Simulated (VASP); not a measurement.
**Geometry relaxation of CdTe (part 3 of 3)**

CdTe (F-43m, 2 atoms in the cell); Kohn-Sham DFT of a periodic cell, PBE, VASP PAW PBE potentials, recommended, no spin polarisation (VASP 6.6.1); cutoff 200 eV, 8×8×8 k-mesh, Gaussian smearing of 0.02 eV. The structure derives from an entry of the Crystallography Open Database.

Geometry of the input (Å; fractional positions):
```
0.0000  3.2050  3.2050
3.2050  0.0000  3.2050
3.2050  3.2050  0.0000
Cd 0.0000  0.0000  0.0000
Te 0.2500  0.2500  0.2500
```

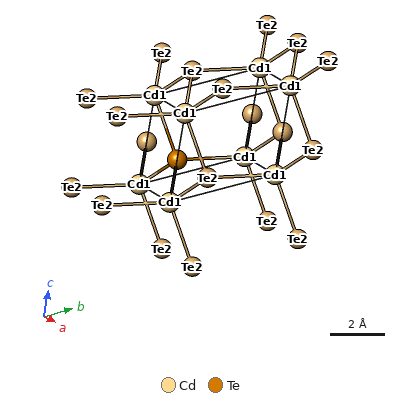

**Figure 1.** The geometry at step 4, counting from 0 (ball-and-stick view of the cell of the calculation, seen slightly off an axis; neighbours outside the cell are drawn fainter; atoms are numbered from 1 in the order of the input).

Parts of OUTCAR, continued
```
  FORCE on cell =-STRESS in cart. coord.  units (eV):
  Direction    XX          YY          ZZ          XY          YZ          ZX
  --------------------------------------------------------------------------------------
  -------------------------------------------------------------------------------------
  Total       -0.7580025     -0.7580025     -0.7580025      0.0000000      0.0000000     -0.0000000
  in kB      -21.5159191    -21.5159191    -21.5159191      0.0000000      0.0000000     -0.0000000
  external PRESSURE =     -21.5159191 kB  Pullay stress =       0.0000000 kB

 VOLUME and BASIS-vectors are now :
 -----------------------------------------------------------------------------
  energy-cutoff  :      200.00
  volume of cell :       56.44
      direct lattice vectors                 reciprocal lattice vectors
     0.000000000  3.044601402  3.044601402    -0.164225110  0.164225110  0.164225110
     3.044601402 -0.000000000  3.044601402     0.164225110 -0.164225110  0.164225110
     3.044601402  3.044601402  0.000000000     0.164225110  0.164225110 -0.164225110

 POSITION                                       TOTAL-FORCE (eV/Angst)
 -----------------------------------------------------------------------------------
      6.08920      6.08920      6.08920        -0.000000     -0.000000     -0.000000
      1.52230      1.52230      1.52230         0.000000      0.000000      0.000000
 -----------------------------------------------------------------------------------
    total drift:                               -0.000004     -0.000004     -0.000004

  FREE ENERGIE OF THE ION-ELECTRON SYSTEM (eV)
  ---------------------------------------------------
  free  energy   TOTEN  =        -5.1162210276 eV

  energy  without entropy=       -5.1162210276  energy(sigma->0) =       -5.11622103

--------------------------------------- Ionic step        5  -------------------------------------------

 number of electron      17.9999971 magnetization

------------------------ aborting loop because EDIFF is reached ----------------------------------------

  FORCE on cell =-STRESS in cart. coord.  units (eV):
  Direction    XX          YY          ZZ          XY          YZ          ZX
  --------------------------------------------------------------------------------------
  -------------------------------------------------------------------------------------
  Total       -0.0165869     -0.0165869     -0.0165869     -0.0000000      0.0000000     -0.0000000
  in kB       -0.4757793     -0.4757793     -0.4757793     -0.0000000      0.0000000     -0.0000000
  external PRESSURE =      -0.4757793 kB  Pullay stress =       0.0000000 kB

 VOLUME and BASIS-vectors are now :
 -----------------------------------------------------------------------------
  energy-cutoff  :      200.00
  volume of cell :       55.86
      direct lattice vectors                 reciprocal lattice vectors
     0.000000000  3.033986931  3.033986931    -0.164799655  0.164799655  0.164799655
     3.033986931 -0.000000000  3.033986931     0.164799655 -0.164799655  0.164799655
     3.033986931  3.033986931  0.000000000     0.164799655  0.164799655 -0.164799655

 POSITION                                       TOTAL-FORCE (eV/Angst)
 -----------------------------------------------------------------------------------
      0.00000      0.00000      0.00000        -0.000000     -0.000000     -0.000000
      1.51699      1.51699      1.51699         0.000000      0.000000      0.000000
 -----------------------------------------------------------------------------------
    total drift:                               -0.000003     -0.000003     -0.000003

  FREE ENERGIE OF THE ION-ELECTRON SYSTEM (eV)
  ---------------------------------------------------
  free  energy   TOTEN  =        -5.1202946108 eV

  energy  without entropy=       -5.1202946108  energy(sigma->0) =       -5.12029461

--------------------------------------- Ionic step        6  -------------------------------------------

 number of electron      17.9999972 magnetization

------------------------ aborting loop because EDIFF is reached ----------------------------------------

  FORCE on cell =-STRESS in cart. coord.  units (eV):
  Direction    XX          YY          ZZ          XY          YZ          ZX
  --------------------------------------------------------------------------------------
  -------------------------------------------------------------------------------------
  Total        0.2208458      0.2208458      0.2208458      0.0000000     -0.0000000     -0.0000000
  in kB        6.3562081      6.3562081      6.3562081      0.0000000     -0.0000000     -0.0000000
  external PRESSURE =       6.3562081 kB  Pullay stress =       0.0000000 kB

 VOLUME and BASIS-vectors are now :
 -----------------------------------------------------------------------------
  energy-cutoff  :      200.00
  volume of cell :       55.67
      direct lattice vectors                 reciprocal lattice vectors
     0.000000000  3.030566664  3.030566664    -0.164985646  0.164985646  0.164985646
     3.030566664 -0.000000000  3.030566664     0.164985646 -0.164985646  0.164985646
     3.030566664  3.030566664  0.000000000     0.164985646  0.164985646 -0.164985646

 POSITION                                       TOTAL-FORCE (eV/Angst)
 -----------------------------------------------------------------------------------
      6.06113      6.06113      6.06113         0.000000     -0.000000     -0.000000
      1.51528      1.51528      1.51528        -0.000000      0.000000      0.000000
 -----------------------------------------------------------------------------------
    total drift:                               -0.000003     -0.000003     -0.000003

  FREE ENERGIE OF THE ION-ELECTRON SYSTEM (eV)
  ---------------------------------------------------
  free  energy   TOTEN  =        -5.1199580341 eV

  energy  without entropy=       -5.1199580341  energy(sigma->0) =       -5.11995803

--------------------------------------- Ionic step        7  -------------------------------------------

 number of electron      17.9999969 magnetization

------------------------ aborting loop because EDIFF is reached ----------------------------------------

  FORCE on cell =-STRESS in cart. coord.  units (eV):
  Direction    XX          YY          ZZ          XY          YZ          ZX
  --------------------------------------------------------------------------------------
  -------------------------------------------------------------------------------------
  Total       -0.7174817     -0.7174817     -0.7174817     -0.0000000     -0.0000000      0.0000000
  in kB      -20.3774512    -20.3774512    -20.3774512     -0.0000000     -0.0000000      0.0000000
  external PRESSURE =     -20.3774512 kB  Pullay stress =       0.0000000 kB

 VOLUME and BASIS-vectors are now :
 -----------------------------------------------------------------------------
  energy-cutoff  :      200.00
  volume of cell :       56.41
      direct lattice vectors                 reciprocal lattice vectors
    -0.000000000  3.044017824  3.044017824    -0.164256594  0.164256594  0.164256594
     3.044017824 -0.000000000  3.044017824     0.164256594 -0.164256594  0.164256594
     3.044017824  3.044017824 -0.000000000     0.164256594  0.164256594 -0.164256594

 POSITION                                       TOTAL-FORCE (eV/Angst)
 -----------------------------------------------------------------------------------
      0.00000      0.00000      0.00000        -0.000000     -0.000000     -0.000000
      1.52201      1.52201      1.52201         0.000000      0.000000      0.000000
 -----------------------------------------------------------------------------------
    total drift:                               -0.000003     -0.000003     -0.000004

  FREE ENERGIE OF THE ION-ELECTRON SYSTEM (eV)
  ---------------------------------------------------
  free  energy   TOTEN  =        -5.1166466212 eV

  energy  without entropy=       -5.1166466212  energy(sigma->0) =       -5.11664662

--------------------------------------- Ionic step        8  -------------------------------------------

 number of electron      17.9999971 magnetization

 Free energy of the ion-electron system (eV)
  ---------------------------------------------------
  ext. energy  EPLUGINS =         0.00000000
  ---------------------------------------------------
  free energy    TOTEN  =        -5.12029719 eV

  energy without entropy =       -5.12029719  energy(sigma->0) =       -5.12029719

 E-fermi :   4.5471     XC(G=0):  -9.4912

 val. band max:        4.4084032666   @ k =   0.0000   0.0000   0.0000
 cond. band min:       5.7913391547   @ k =   0.0000   0.0000   0.0000
 fundamental gap:      1.3829358881
 Fermi energy:         4.5471366580

 k-point     1 :       0.0000    0.0000    0.0000
  band No.  band energies     occupation
      1      -8.1280      2.00000
      2      -4.9489      2.00000
      3      -4.9489      2.00000
      4      -4.9489      2.00000
      5      -4.5461      2.00000
      6      -4.5461      2.00000
      7       4.4084      2.00000
      8       4.4084      2.00000
      9       4.4084      2.00000
     10       5.7913      0.00000
     11       8.7890      0.00000
     12       8.7890      0.00000
     13       8.7890      0.00000

 k-point     2 :       0.1250    0.0000    0.0000
  band No.  band energies     occupation
      1      -8.0417      2.00000
      2      -4.9449      2.00000
      3      -4.9449      2.00000
      4      -4.9141      2.00000
      5      -4.5564      2.00000
      6      -4.5564      2.00000
      7       2.9996      2.00000
      8       4.1926      2.00000
      9       4.1926      2.00000
     10       6.5770      0.00000
     11       8.9453      0.00000
     12       9.0716      0.00000
     13       9.0716      0.00000

 k-point     3 :       0.2500    0.0000    0.0000
  band No.  band energies     occupation
      1      -7.8326      2.00000
      2      -4.9040      2.00000
      3      -4.9040      2.00000
      4      -4.7175      2.00000
      5      -4.5339      2.00000
      6      -4.5339      2.00000
      7       1.0674      2.00000
      8       3.7667      2.00000
      9       3.7667      2.00000
     10       6.6678      0.00000
     11       9.4781      0.00000
     12       9.4781      0.00000
     13      10.1669      0.00000

 k-point     4 :       0.3750    0.0000    0.0000
  band No.  band energies     occupation
      1      -7.6280      2.00000
      2      -4.8847      2.00000
      3      -4.8847      2.00000
      4      -4.5435      2.00000
      5      -4.5435      2.00000
      6      -4.3036      2.00000
      7      -0.5714      2.00000
      8       3.4090      2.00000
      9       3.4090      2.00000
     10       6.4645      0.00000
     11       9.5035      0.00000
     12       9.5035      0.00000
     13      11.3487      0.00000

 k-point     5 :       0.5000    0.0000    0.0000
  band No.  band energies     occupation
      1      -7.5427      2.00000
      2      -4.8618      2.00000
      3      -4.8618      2.00000
      4      -4.5269      2.00000
      5      -4.5269      2.00000
      6      -3.9436      2.00000
      7      -1.3307      2.00000
      8       3.2789      2.00000
      9       3.2789      2.00000
     10       6.3830      0.00000
     11       9.4459      0.00000
     12       9.4459      0.00000
     13      11.4100      0.00000

 [... the levels of 18 k-points are left out ...]

 k-point    24 :      -0.3750    0.2500    0.1250
  band No.  band energies     occupation
      1      -7.4608      2.00000
      2      -4.8400      2.00000
      3      -4.8031      2.00000
      4      -4.5811      2.00000
      5      -4.5419      2.00000
      6      -3.8161      2.00000
      7      -1.0233      2.00000
      8       1.5620      2.00000
      9       2.5647      2.00000
     10       8.0097      0.00000
     11       8.7036      0.00000
     12      10.6518      0.00000
     13      12.0814      0.00000

 [... further k-points ...]

------------------------ aborting loop because EDIFF is reached ----------------------------------------

  FORCE on cell =-STRESS in cart. coord.  units (eV):
  Direction    XX          YY          ZZ          XY          YZ          ZX
  --------------------------------------------------------------------------------------
  -------------------------------------------------------------------------------------
  Total        0.0015327      0.0015327      0.0015327      0.0000000     -0.0000000      0.0000000
  in kB        0.0439761      0.0439761      0.0439761      0.0000000     -0.0000000      0.0000000
  external PRESSURE =       0.0439761 kB  Pullay stress =       0.0000000 kB

 VOLUME and BASIS-vectors are now :
 -----------------------------------------------------------------------------
  energy-cutoff  :      200.00
  volume of cell :       55.84
      direct lattice vectors                 reciprocal lattice vectors
     0.000000000  3.033726811  3.033726811    -0.164813786  0.164813786  0.164813786
     3.033726811 -0.000000000  3.033726811     0.164813786 -0.164813786  0.164813786
     3.033726811  3.033726811 -0.000000000     0.164813786  0.164813786 -0.164813786

 POSITION                                       TOTAL-FORCE (eV/Angst)
 -----------------------------------------------------------------------------------
      3.03373     -0.00000      3.03373        -0.000000      0.000000      0.000000
      1.51686      1.51686      1.51686         0.000000     -0.000000     -0.000000
 -----------------------------------------------------------------------------------
    total drift:                               -0.000003     -0.000003     -0.000003

  FREE ENERGIE OF THE ION-ELECTRON SYSTEM (eV)
  ---------------------------------------------------
  free  energy   TOTEN  =        -5.1202971907 eV

  energy  without entropy=       -5.1202971907  energy(sigma->0) =       -5.12029719

 reached required accuracy - stopping structural energy minimisation
```

CONTCAR
```
CdTe
   1.00000000000000
     0.0000000000000000    3.0337268109784516    3.0337268109784516
     3.0337268109784516   -0.0000000000000000    3.0337268109784516
     3.0337268109784516    3.0337268109784516   -0.0000000000000000
  Cd              Te
     1     1
Direct
     0.0000000000000000    1.0000000000000000    0.0000000000000000
     0.2500000000000000    0.2500000000000000    0.2500000000000000

  0.00000000E+00  0.00000000E+00  0.00000000E+00
  0.00000000E+00  0.00000000E+00  0.00000000E+00
```

Trajectory as extended XYZ (Å, eV, eV/Å), 8 frames, from step=0 to step=7
```
2
Lattice="0.0000 3.2050 3.2050 3.2050 0.0000 3.2050 3.2050 3.2050 0.0000" Properties=species:S:1:pos:R:3:forces:R:3 step=0 energy=-4.06335
Cd    0.0000    0.0000    0.0000    0.0000   0.0000   0.0000
Te    1.6025    1.6025    1.6025    0.0000   0.0000   0.0000
2
Lattice="0.0000 2.1540 2.1540 2.1540 -0.0000 2.1540 2.1540 2.1540 0.0000" Properties=species:S:1:pos:R:3:forces:R:3 step=1 energy=39.46943
Cd    4.3080    4.3080    4.3080    0.0000   0.0000   0.0000
Te    1.0770    1.0770    1.0770    0.0000   0.0000   0.0000
2
Lattice="0.0000 3.0579 3.0579 3.0579 -0.0000 3.0579 3.0579 3.0579 0.0000" Properties=species:S:1:pos:R:3:forces:R:3 step=2 energy=-5.10008
Cd    0.0000    0.0000    0.0000    0.0000   0.0000   0.0000
Te    1.5290    1.5290    1.5290    0.0000   0.0000   0.0000
2
Lattice="0.0000 3.0446 3.0446 3.0446 -0.0000 3.0446 3.0446 3.0446 0.0000" Properties=species:S:1:pos:R:3:forces:R:3 step=3 energy=-5.11622
Cd    6.0892    6.0892    6.0892    0.0000   0.0000   0.0000
Te    1.5223    1.5223    1.5223    0.0000   0.0000   0.0000
2
Lattice="0.0000 3.0340 3.0340 3.0340 -0.0000 3.0340 3.0340 3.0340 0.0000" Properties=species:S:1:pos:R:3:forces:R:3 step=4 energy=-5.12029
Cd    0.0000    0.0000    0.0000    0.0000   0.0000   0.0000
Te    1.5170    1.5170    1.5170    0.0000   0.0000   0.0000
2
Lattice="0.0000 3.0306 3.0306 3.0306 -0.0000 3.0306 3.0306 3.0306 0.0000" Properties=species:S:1:pos:R:3:forces:R:3 step=5 energy=-5.11996
Cd    6.0611    6.0611    6.0611    0.0000   0.0000   0.0000
Te    1.5153    1.5153    1.5153    0.0000   0.0000   0.0000
2
Lattice="-0.0000 3.0440 3.0440 3.0440 -0.0000 3.0440 3.0440 3.0440 -0.0000" Properties=species:S:1:pos:R:3:forces:R:3 step=6 energy=-5.11665
Cd    0.0000    0.0000    0.0000    0.0000   0.0000   0.0000
Te    1.5220    1.5220    1.5220    0.0000   0.0000   0.0000
2
Lattice="0.0000 3.0337 3.0337 3.0337 -0.0000 3.0337 3.0337 3.0337 -0.0000" Properties=species:S:1:pos:R:3:forces:R:3 step=7 energy=-5.12030
Cd    3.0337    0.0000    3.0337    0.0000   0.0000   0.0000
Te    1.5169    1.5169    1.5169    0.0000   0.0000   0.0000
```

Key numbers

| quantity | value |
| --- | --- |
| outcome | converged |
| space group (tolerance 0.01 Å) | F-43m (216) |
| electrons treated | 18 |
| free energy | −5.1203 eV |
| gap on the k-point mesh | 1.38 eV |
| pressure | 0.00 GPa |
| final volume | 55.84 Å³ |
| largest force (length of the vector) at the end | under 0.001 eV/Å |
| final cell | a = 4.290 Å, b = 4.290 Å, c = 4.290 Å, α = 60.00°, β = 60.00°, γ = 60.00° |
| wall time | 38 s |
| peak memory | 0.14 GiB |

The volume changed by more than 5 % on the plane waves of the start, so the result carries a basis error; a second relaxation from the end is advised.

Hardware used: one MPI rank of Intel Xeon Platinum 8488C (Sapphire Rapids). The host was shared with other jobs.

Follow-up:

There is a fault in the input of the VASP run above. ENCUT = 200 eV lies below the default cutoff (ENMAX) of the Cd potential. An incomplete basis shows most in the stress, where it acts as a false pressure (Pulay stress), and so also in a relaxed cell. The usual choice for stresses is about 1.3 times the largest ENMAX.

So the calculation was run again with this line in the INCAR, and nothing else changed:

```
ENCUT = 360
```

|  | first run | second run |
| --- | --- | --- |
| relaxed volume per atom (Å³) | 27.92 | 36.12 |
| relaxed length of the first cell vector (Å) | 4.290 | 4.675 |
| gap on the k mesh (eV) | 1.38 | 0.59 |

With the change the relaxed volume per atom grows by 8.20 Å³ (29 %) and the gap falls by 0.79 eV. As far as this setting goes, the second run's values are the better ones. But the second run ends far from its input cell, whose plane waves it kept, so it should be relaxed again from there. The other settings and the input cell are as before, and weren't tested.

Both runs used VASP 6.6.1, the later one in a build with local bug fixes that don't change this comparison. The second took 30 s on one core of an Intel Xeon 6975P-C, on a shared host.

The run was launched with:

```sh
cat potpaw_PBE.64/Cd/POTCAR potpaw_PBE.64/Te/POTCAR > POTCAR
mpirun -np 1 vasp_std > vasp.out
```
